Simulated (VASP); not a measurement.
## Geometry relaxation, with input and output: In$_{4}$Sb$_{3}$As (part 6 of 6)

In$_{4}$Sb$_{3}$As (Cm, 8 atoms in the cell); Kohn-Sham DFT of a periodic cell, PBEsol, VASP PAW PBE potentials, recommended, no spin polarisation (VASP 6.6.1); cutoff 200 eV, 8×8×5 k-mesh, Gaussian smearing of 0.02 eV. 

Geometry of the input (Å; fractional positions):
```
-3.2508  3.2508  0.0000
-3.2508  -6.5017  3.2508
3.2508  3.2508  6.5017
In 0.1875  0.3750  0.0625
In 0.9375  0.8750  0.3125
In 0.6875  0.3750  0.5625
In 0.4375  0.8750  0.8125
Sb 0.0000  0.0000  0.0000
Sb 0.7500  0.5000  0.2500
Sb 0.5000  0.0000  0.5000
As 0.2500  0.5000  0.7500
```

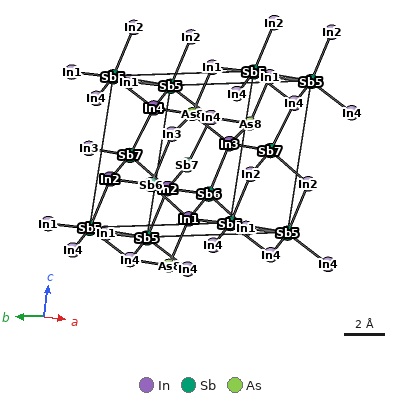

Figure 1. The geometry at step 24, counting from 0 (ball-and-stick view of the cell of the calculation, seen at an oblique angle; neighbours outside the cell are drawn fainter; atoms are numbered from 1 in the order of the input).

**Trajectory as extended XYZ, continued**
```
8
Lattice="-3.1363 3.1363 -0.0000 -3.1368 -6.2731 3.1324 3.1385 3.1385 6.2704" Properties=species:S:1:pos:R:3:forces:R:3 step=18 energy=-31.85683
In   -1.6372   -1.6372    1.4971    0.0058   0.0058   0.0066
In   -4.7254   -1.5892    4.7118   -0.0123  -0.0123   0.0137
In   -1.5633    1.5730    4.8322    0.0066   0.0066  -0.0372
In   -1.4819   -1.4819    7.7622    0.0019   0.0019  -0.0003
Sb   -3.1460   -0.0097    9.3631   -0.0081  -0.0081   0.0204
Sb   -3.1254    0.0109    3.1411   -0.0257  -0.0257  -0.0098
Sb    0.0035    3.1397    3.1892   -0.0008  -0.0008  -0.0047
As    0.0015    0.0015    6.2479    0.0326   0.0326   0.0113
8
Lattice="-3.1370 3.1370 -0.0000 -3.1364 -6.2734 3.1326 3.1382 3.1382 6.2699" Properties=species:S:1:pos:R:3:forces:R:3 step=21 energy=-31.85779
In   -1.6364   -1.6364    1.5000    0.0118   0.0118   0.0207
In   -4.7329   -1.5959    4.7177   -0.0088  -0.0088   0.0066
In   -1.5634    1.5736    4.8250   -0.0126  -0.0126  -0.0170
In   -1.4758   -1.4758    7.7597    0.0083   0.0083  -0.0022
Sb   -3.1487   -0.0117    9.3613   -0.0055  -0.0055   0.0124
Sb   -3.1342    0.0029    3.1449    0.0031   0.0031  -0.0101
Sb    0.0057    3.1427    3.1913    0.0054   0.0054  -0.0075
As    0.0084    0.0084    6.2441   -0.0018  -0.0018  -0.0028
8
Lattice="-3.1366 3.1366 -0.0000 -3.1353 -6.2719 3.1325 3.1371 3.1371 6.2691" Properties=species:S:1:pos:R:3:forces:R:3 step=24 energy=-31.85793
In   -1.6353   -1.6353    1.5014    0.0085   0.0085   0.0183
In   -4.7342   -1.5976    4.7191   -0.0036  -0.0036   0.0015
In   -1.5636    1.5730    4.8218   -0.0142  -0.0142  -0.0061
In   -1.4736   -1.4736    7.7581    0.0085   0.0085   0.0012
Sb   -3.1490   -0.0124    9.3604   -0.0042  -0.0042   0.0029
Sb   -3.1358    0.0008    3.1453    0.0060   0.0060  -0.0051
Sb    0.0063    3.1429    3.1912    0.0062   0.0062  -0.0041
As    0.0103    0.0103    6.2424   -0.0072  -0.0072  -0.0085
8
Lattice="-3.1366 3.1366 -0.0000 -3.1354 -6.2720 3.1334 3.1370 3.1370 6.2702" Properties=species:S:1:pos:R:3:forces:R:3 step=27 energy=-31.85802
In   -1.6343   -1.6343    1.5042    0.0019   0.0019   0.0109
In   -4.7373   -1.6007    4.7227    0.0003   0.0003  -0.0056
In   -1.5645    1.5721    4.8193   -0.0133  -0.0133   0.0002
In   -1.4711   -1.4711    7.7588    0.0105   0.0105   0.0033
Sb   -3.1503   -0.0137    9.3627   -0.0012  -0.0012  -0.0101
Sb   -3.1383   -0.0017    3.1466    0.0036   0.0036   0.0062
Sb    0.0075    3.1441    3.1920    0.0064   0.0064   0.0059
As    0.0122    0.0122    6.2423   -0.0082  -0.0082  -0.0107
8
Lattice="-3.1369 3.1369 -0.0000 -3.1361 -6.2730 3.1337 3.1377 3.1377 6.2713" Properties=species:S:1:pos:R:3:forces:R:3 step=30 energy=-31.85804
In   -1.6345   -1.6345    1.5048   -0.0015  -0.0015   0.0008
In   -4.7380   -1.6011    4.7232    0.0021   0.0021  -0.0055
In   -1.5650    1.5720    4.8199   -0.0066  -0.0066   0.0032
In   -1.4708   -1.4708    7.7600    0.0028   0.0028   0.0026
Sb   -3.1507   -0.0138    9.3638   -0.0001  -0.0001  -0.0061
Sb   -3.1388   -0.0019    3.1472    0.0028   0.0028   0.0043
Sb    0.0080    3.1449    3.1928    0.0048   0.0048   0.0068
As    0.0122    0.0122    6.2429   -0.0043  -0.0043  -0.0061
```

**Summary**

```tsv
quantity	value
outcome	converged
space group (tolerance 0.01 Å)	Cm (8)
electrons treated	72
free energy	−31.8580 eV
Fermi energy	5.424 eV
gap on the k-point mesh	0.04 eV
pressure	−0.02 GPa
final volume	246.79 Å³
largest force (length of the vector) at the end	0.010 eV/Å
final cell	a = 4.436 Å, b = 7.681 Å, c = 7.682 Å, α = 99.63°, β = 90.00°, γ = 106.78°
hardware	2 threads of Intel Xeon (Granite Rapids), 64 GiB of memory available, shared host
wall time	20 min (CPU time 40 min)
peak memory	0.36 GiB
```

**Remarks**

The volume changed by more than 5 % on the plane waves of the start, so the result carries a basis error; a second relaxation from the end is advised.

Refining the calculation:

A setting needs another look in the VASP run above. ENCUT = 200 eV lies below the default cutoff (ENMAX) of the In_d potential. An incomplete basis shows most in the stress, where it acts as a false pressure (Pulay stress), and so also in a relaxed cell. The usual choice for stresses is about 1.3 times the largest ENMAX.

So the calculation was run again with this line in the INCAR, and nothing else changed:

```
ENCUT = 320
```

|  | first run | second run |
| --- | --- | --- |
| relaxed volume per atom (Å³) | 30.85 | 32.81 |
| relaxed length of the first cell vector (Å) | 4.436 | 4.529 |
| relaxed length of the second cell vector (Å) | 7.681 | 7.839 |
| relaxed length of the third cell vector (Å) | 7.682 | 7.843 |

With the change the relaxed volume per atom grows by 1.96 Å³ (6.4 %). As far as this setting goes, the second run's values are the better ones. The other settings and the input cell are as before, and weren't tested.

Both runs used VASP 6.6.1, the later one in a build with local bug fixes that don't change this comparison. The second took 66 min on one core of an Intel Xeon 6975P-C, on a shared host.

The run was started with:

```sh
cat potpaw_PBE.64/In_d/POTCAR potpaw_PBE.64/Sb/POTCAR potpaw_PBE.64/As/POTCAR > POTCAR
mpirun -np 2 vasp_std > vasp.out
```
